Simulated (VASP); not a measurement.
**Geometry relaxation of ZnSe (part 2 of 2)**

Continued. System: ZnSe (F-43m, 2 atoms in the cell). Method: Kohn-Sham DFT of a periodic cell, PBE, VASP PAW PBE potentials, recommended, no spin polarisation (VASP 6.6.1); cutoff 250 eV, 10×10×10 k-mesh, Gaussian smearing of 0.02 eV. The structure derives from an entry of the Crystallography Open Database.

Geometry of the input (Å; fractional positions):
```
0.0000  2.8338  2.8338
2.8338  0.0000  2.8338
2.8338  2.8338  0.0000
Zn 0.0000  0.0000  0.0000
Se 0.2500  0.2500  0.2500
```

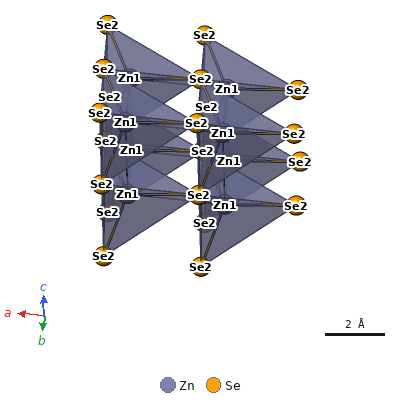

Figure 1. The geometry at step 1, counting from 0 (polyhedral view of the cell of the calculation, seen at an oblique angle; polyhedra are completed across the faces of the cell; atoms are numbered from 1 in the order of the input).

### Parts of OUTCAR, continued
```
   k-points           NKPTS =     47   k-points in BZ     NKDIM =     47   number of bands    NBANDS=     13
   number of dos      NEDOS =    301   number of ions     NIONS =      2
   total plane-waves  NPLWV =  13824
   dimension x,y,z NGX =    24 NGY =   24 NGZ =   24
   dimension x,y,z NGXF=    48 NGYF=   48 NGZF=   48
   ions per type =               1   1
   NGX,Y,Z   is equivalent  to a cutoff of   9.96,  9.96,  9.96 a.u.
   NGXF,Y,Z  is equivalent  to a cutoff of  19.91, 19.91, 19.91 a.u.
 SYSTEM =  ZnSe
   PREC   = accura    normal or accurate (medium, high low for compatibility)
   ISTART =      0    job   : 0-new  1-cont  2-samecut
   ICHARG =      2    charge: 1-file 2-atom 10-const
   ISPIN  =      1    spin polarized calculation?
   LNONCOLLINEAR =      F non collinear calculations
   LSORBIT =      F    spin-orbit coupling
   LASPH  =      T    aspherical Exc in radial PAW
   ENCUT  =  250.0 eV  18.37 Ry    4.29 a.u.   5.17  5.17  5.17*2*pi/ulx,y,z
   NELM   =     60;   NELMIN=  2; NELMDL= -5     # of ELM steps
   EDIFF  = 0.1E-06   stopping-criterion for ELM
   LREAL  =      F    real-space projection
   EDIFFG = -.2E-02   stopping-criterion for IOM
   NSW    =     80    number of steps for IOM
   IBRION =      2    ionic relax: 0-MD 1-quasi-New 2-CG
   NFREE  =      1    steps in history (QN), initial steepest desc. (CG)
   ISIF   =      3    stress and relaxation
   ISYM   =      2    0-nonsym 1-usesym 2-fastsym
   POTIM  = 0.5000    time-step for ionic-motion
   TEBEG  =    0.0;   TEEND  =   0.0 temperature during run
   PSTRESS=    0.0 pullay stress
   NELECT =      18.0000    total number of electrons
   NUPDOWN=      -1.0000    fix difference up-down
   EMIN   =  10.00;   EMAX   =-10.00  energy-range for DOS
   EFERMI =   0.00;   METHOD = LEGACY
   ISMEAR =     0;   SIGMA  =   0.02  broadening in eV -4-tet -1-fermi 0-gaus
   EFERMI_NEDOS =   21; number of points for ismear=-14 and -15
   IALGO  =     38    algorithm
   IMIX   =      4    mixing-type and parameters
     AMIX     =   0.40;   BMIX     =  1.00
     AMIX_MAG =   1.60;   BMIX_MAG =  1.00
  volume/ion in A,a.u.               =      22.76       153.57
  Fermi-wavevector in a.u.,A,eV,Ry     =   1.201673  2.270834 19.647073  1.444019
  Thomas-Fermi vector in A             =   2.337476
   LORBIT       =      0    0 simple, 1 ext, 2 COOP (PROOUT), +10 PAW based schemes
   GGA     = PE    functional components
   LHFCALC =     F    Hartree Fock is set to
   AEXX    =    0.0000 exact exchange contribution
   IVDW    =     0    specifies the selected vdW correction
   LEPSILON=     F    determine dielectric tensor
   LRPA    =     F    only Hartree local field effects (RPA)
 conjugate gradient relaxation of ions
 non-spin polarized calculation
 Gauss-broadening in eV      SIGMA  =   0.02
  energy-cutoff  :      250.00
  volume of cell :       45.51
 maximum number of plane-waves:       423
 NGX is ok and might be reduce to    24
   NGX = 11   NGY = 11   NGZ = 11

--------------------------------------- Ionic step        1  -------------------------------------------

 number of electron      17.9999994 magnetization

 Free energy of the ion-electron system (eV)
  ---------------------------------------------------
  ext. energy  EPLUGINS =         0.00000000
  ---------------------------------------------------
  free energy    TOTEN  =        -5.99874377 eV

  energy without entropy =       -5.99874377  energy(sigma->0) =       -5.99874377

------------------------ aborting loop because EDIFF is reached ----------------------------------------

  FORCE on cell =-STRESS in cart. coord.  units (eV):
  Direction    XX          YY          ZZ          XY          YZ          ZX
  --------------------------------------------------------------------------------------
  -------------------------------------------------------------------------------------
  Total       -0.2656926     -0.2656926     -0.2656926      0.0000000      0.0000000      0.0000000
  in kB       -9.3530338     -9.3530338     -9.3530338      0.0000000      0.0000000      0.0000000
  external PRESSURE =      -9.3530338 kB  Pullay stress =       0.0000000 kB

 VOLUME and BASIS-vectors are now :
 -----------------------------------------------------------------------------
  energy-cutoff  :      250.00
  volume of cell :       45.51
      direct lattice vectors                 reciprocal lattice vectors
     0.000000000  2.833800000  2.833800000    -0.176441527  0.176441527  0.176441527
     2.833800000  0.000000000  2.833800000     0.176441527 -0.176441527  0.176441527
     2.833800000  2.833800000  0.000000000     0.176441527  0.176441527 -0.176441527

 POSITION                                       TOTAL-FORCE (eV/Angst)
 -----------------------------------------------------------------------------------
      0.00000      0.00000      0.00000         0.000000      0.000000      0.000000
      1.41690      1.41690      1.41690        -0.000000     -0.000000     -0.000000
 -----------------------------------------------------------------------------------
    total drift:                               -0.000006     -0.000006     -0.000005

  FREE ENERGIE OF THE ION-ELECTRON SYSTEM (eV)
  ---------------------------------------------------
  free  energy   TOTEN  =        -5.9987437740 eV

  energy  without entropy=       -5.9987437740  energy(sigma->0) =       -5.99874377

--------------------------------------- Ionic step        2  -------------------------------------------

 number of electron      18.0000032 magnetization

------------------------ aborting loop because EDIFF is reached ----------------------------------------

  FORCE on cell =-STRESS in cart. coord.  units (eV):
  Direction    XX          YY          ZZ          XY          YZ          ZX
  --------------------------------------------------------------------------------------
  -------------------------------------------------------------------------------------
  Total        0.2410649      0.2410649      0.2410649      0.0000000     -0.0000000      0.0000000
  in kB        8.6513490      8.6513490      8.6513490      0.0000000     -0.0000000      0.0000000
  external PRESSURE =       8.6513490 kB  Pullay stress =       0.0000000 kB

 VOLUME and BASIS-vectors are now :
 -----------------------------------------------------------------------------
  energy-cutoff  :      250.00
  volume of cell :       44.64
      direct lattice vectors                 reciprocal lattice vectors
     0.000000000  2.815638576  2.815638576    -0.177579610  0.177579610  0.177579610
     2.815638576  0.000000000  2.815638576     0.177579610 -0.177579610  0.177579610
     2.815638576  2.815638576  0.000000000     0.177579610  0.177579610 -0.177579610

 POSITION                                       TOTAL-FORCE (eV/Angst)
 -----------------------------------------------------------------------------------
      2.81564      2.81564      0.00000        -0.000000     -0.000000      0.000000
      1.40782      1.40782      1.40782         0.000000      0.000000     -0.000000
 -----------------------------------------------------------------------------------
    total drift:                               -0.000006     -0.000006     -0.000006

  FREE ENERGIE OF THE ION-ELECTRON SYSTEM (eV)
  ---------------------------------------------------
  free  energy   TOTEN  =        -5.9989733975 eV

  energy  without entropy=       -5.9989733975  energy(sigma->0) =       -5.99897340

--------------------------------------- Ionic step        3  -------------------------------------------

 number of electron      18.0000014 magnetization

 Free energy of the ion-electron system (eV)
  ---------------------------------------------------
  ext. energy  EPLUGINS =         0.00000000
  ---------------------------------------------------
  free energy    TOTEN  =        -6.00008997 eV

  energy without entropy =       -6.00008997  energy(sigma->0) =       -6.00008997

 E-fermi :   1.7938     XC(G=0):  -9.3672

 val. band max:        1.6971446219   @ k =   0.0000   0.0000   0.0000
 cond. band min:       3.0291469648   @ k =   0.0000   0.0000   0.0000
 fundamental gap:      1.3320023429
 Fermi energy:         1.7937724883

 k-point     1 :       0.0000    0.0000    0.0000
  band No.  band energies     occupation
      1     -11.6249      2.00000
      2      -4.9353      2.00000
      3      -4.9353      2.00000
      4      -4.9353      2.00000
      5      -4.5644      2.00000
      6      -4.5644      2.00000
      7       1.6971      2.00000
      8       1.6971      2.00000
      9       1.6971      2.00000
     10       3.0291      0.00000
     11       7.4999      0.00000
     12       7.4999      0.00000
     13       7.4999      0.00000

 k-point     2 :       0.1000    0.0000    0.0000
  band No.  band energies     occupation
      1     -11.5584      2.00000
      2      -4.9296      2.00000
      3      -4.9236      2.00000
      4      -4.9236      2.00000
      5      -4.5639      2.00000
      6      -4.5639      2.00000
      7       0.7231      2.00000
      8       1.5954      2.00000
      9       1.5954      2.00000
     10       3.7957      0.00000
     11       7.4326      0.00000
     12       7.6735      0.00000
     13       7.6736      0.00000

 k-point     3 :       0.2000    0.0000    0.0000
  band No.  band energies     occupation
      1     -11.3758      2.00000
      2      -4.9047      2.00000
      3      -4.8985      2.00000
      4      -4.8985      2.00000
      5      -4.5617      2.00000
      6      -4.5617      2.00000
      7      -0.6962      2.00000
      8       1.3499      2.00000
      9       1.3499      2.00000
     10       4.4128      0.00000
     11       7.8067      0.00000
     12       8.0203      0.00000
     13       8.0203      0.00000

 k-point     4 :       0.3000    0.0000    0.0000
  band No.  band energies     occupation
      1     -11.1293      2.00000
      2      -4.8693      2.00000
      3      -4.8693      2.00000
      4      -4.8166      2.00000
      5      -4.5574      2.00000
      6      -4.5574      2.00000
      7      -2.0170      2.00000
      8       1.0827      2.00000
      9       1.0827      2.00000
     10       4.4408      0.00000
     11       8.1869      0.00000
     12       8.1869      0.00000
     13       8.9056      0.00000

 k-point     5 :       0.4000    0.0000    0.0000
  band No.  band energies     occupation
      1     -10.9092      2.00000
      2      -4.8533      2.00000
      3      -4.8533      2.00000
      4      -4.6127      2.00000
      5      -4.5510      2.00000
      6      -4.5510      2.00000
      7      -3.0743      2.00000
      8       0.8857      2.00000
      9       0.8858      2.00000
     10       4.3150      0.00000
     11       8.1331      0.00000
     12       8.1332      0.00000
     13       9.9842      0.00000

 [... the levels of 18 k-points are left out ...]

 k-point    24 :       0.4000    0.3000    0.0000
  band No.  band energies     occupation
      1     -10.7876      2.00000
      2      -4.9051      2.00000
      3      -4.7527      2.00000
      4      -4.7415      2.00000
      5      -4.5311      2.00000
      6      -4.5255      2.00000
      7      -2.3559      2.00000
      8      -0.3242      2.00000
      9      -0.0992      2.00000
     10       5.2442      0.00000
     11       5.8606      0.00000
     12       9.9929      0.00000
     13      10.9422      0.00000

 [... further k-points ...]

------------------------ aborting loop because EDIFF is reached ----------------------------------------

  FORCE on cell =-STRESS in cart. coord.  units (eV):
  Direction    XX          YY          ZZ          XY          YZ          ZX
  --------------------------------------------------------------------------------------
  -------------------------------------------------------------------------------------
  Total        0.0031498      0.0031498      0.0031498      0.0000000      0.0000000      0.0000000
  in kB        0.1120068      0.1120068      0.1120068      0.0000000      0.0000000      0.0000000
  external PRESSURE =       0.1120068 kB  Pullay stress =       0.0000000 kB

 VOLUME and BASIS-vectors are now :
 -----------------------------------------------------------------------------
  energy-cutoff  :      250.00
  volume of cell :       45.06
      direct lattice vectors                 reciprocal lattice vectors
     0.000000000  2.824277977  2.824277977    -0.177036398  0.177036398  0.177036398
     2.824277977  0.000000000  2.824277977     0.177036398 -0.177036398  0.177036398
     2.824277977  2.824277977  0.000000000     0.177036398  0.177036398 -0.177036398

 POSITION                                       TOTAL-FORCE (eV/Angst)
 -----------------------------------------------------------------------------------
      0.00000      0.00000      0.00000        -0.000000     -0.000000     -0.000000
      1.41214      1.41214      1.41214         0.000000      0.000000      0.000000
 -----------------------------------------------------------------------------------
    total drift:                               -0.000006     -0.000006     -0.000006

  FREE ENERGIE OF THE ION-ELECTRON SYSTEM (eV)
  ---------------------------------------------------
  free  energy   TOTEN  =        -6.0000899666 eV

  energy  without entropy=       -6.0000899666  energy(sigma->0) =       -6.00008997

 reached required accuracy - stopping structural energy minimisation
```

### CONTCAR
```
ZnSe
   1.00000000000000
     0.0000000000000000    2.8242779774782458    2.8242779774782458
     2.8242779774782458    0.0000000000000000    2.8242779774782458
     2.8242779774782458    2.8242779774782458    0.0000000000000000
  Zn              Se
     1     1
Direct
     0.0000000000000000    0.0000000000000000    0.0000000000000000
     0.2500000000000000    0.2500000000000000    0.2500000000000000

  0.00000000E+00  0.00000000E+00  0.00000000E+00
  0.00000000E+00  0.00000000E+00  0.00000000E+00
```

### Trajectory as extended XYZ (Å, eV, eV/Å), 3 frames, from step=0 to step=2
```
2
Lattice="0.0000 2.8338 2.8338 2.8338 0.0000 2.8338 2.8338 2.8338 0.0000" Properties=species:S:1:pos:R:3:forces:R:3 step=0 energy=-5.99874
Zn    0.0000    0.0000    0.0000    0.0000   0.0000   0.0000
Se    1.4169    1.4169    1.4169    0.0000   0.0000   0.0000
2
Lattice="0.0000 2.8156 2.8156 2.8156 0.0000 2.8156 2.8156 2.8156 0.0000" Properties=species:S:1:pos:R:3:forces:R:3 step=1 energy=-5.99897
Zn    2.8156    2.8156    0.0000    0.0000   0.0000   0.0000
Se    1.4078    1.4078    1.4078    0.0000   0.0000   0.0000
2
Lattice="0.0000 2.8243 2.8243 2.8243 0.0000 2.8243 2.8243 2.8243 0.0000" Properties=species:S:1:pos:R:3:forces:R:3 step=2 energy=-6.00009
Zn    0.0000    0.0000    0.0000    0.0000   0.0000   0.0000
Se    1.4121    1.4121    1.4121    0.0000   0.0000   0.0000
```

The PBE cell relaxation behind this (2 atoms in its input) needed 24 s of wall time on one MPI rank of AMD EPYC 7R13 (Zen 3). The command was `mpirun -np 1 vasp_std > vasp.out`. The host was shared, so the time is rough.

A closer look at the VASP input:

There is a fault in the input of the VASP run above. ENCUT = 250 eV lies below the default cutoff (ENMAX) of the Zn potential. An incomplete basis shows most in the stress, where it acts as a false pressure (Pulay stress), and so also in a relaxed cell. The usual choice for stresses is about 1.3 times the largest ENMAX.

The run was repeated with this line in the INCAR, all else as before:

```
ENCUT = 360
```

|  | first run | second run |
| --- | --- | --- |
| relaxed volume per atom (Å³) | 22.53 | 23.54 |
| relaxed length of the first cell vector (Å) | 3.994 | 4.053 |
| gap on the k mesh (eV) | 1.33 | 1.15 |

With the change the relaxed volume per atom grows by 1.01 Å³ (4.5 %) and the gap falls by 0.18 eV. As far as this setting goes, the second run's values are the better ones. The other settings and the input cell are as before, and weren't tested.

Both runs used VASP 6.6.1, the later one in a build with local bug fixes that don't change this comparison. The second took 38 s on one core of an Intel Xeon Platinum 8375C, on a shared host.
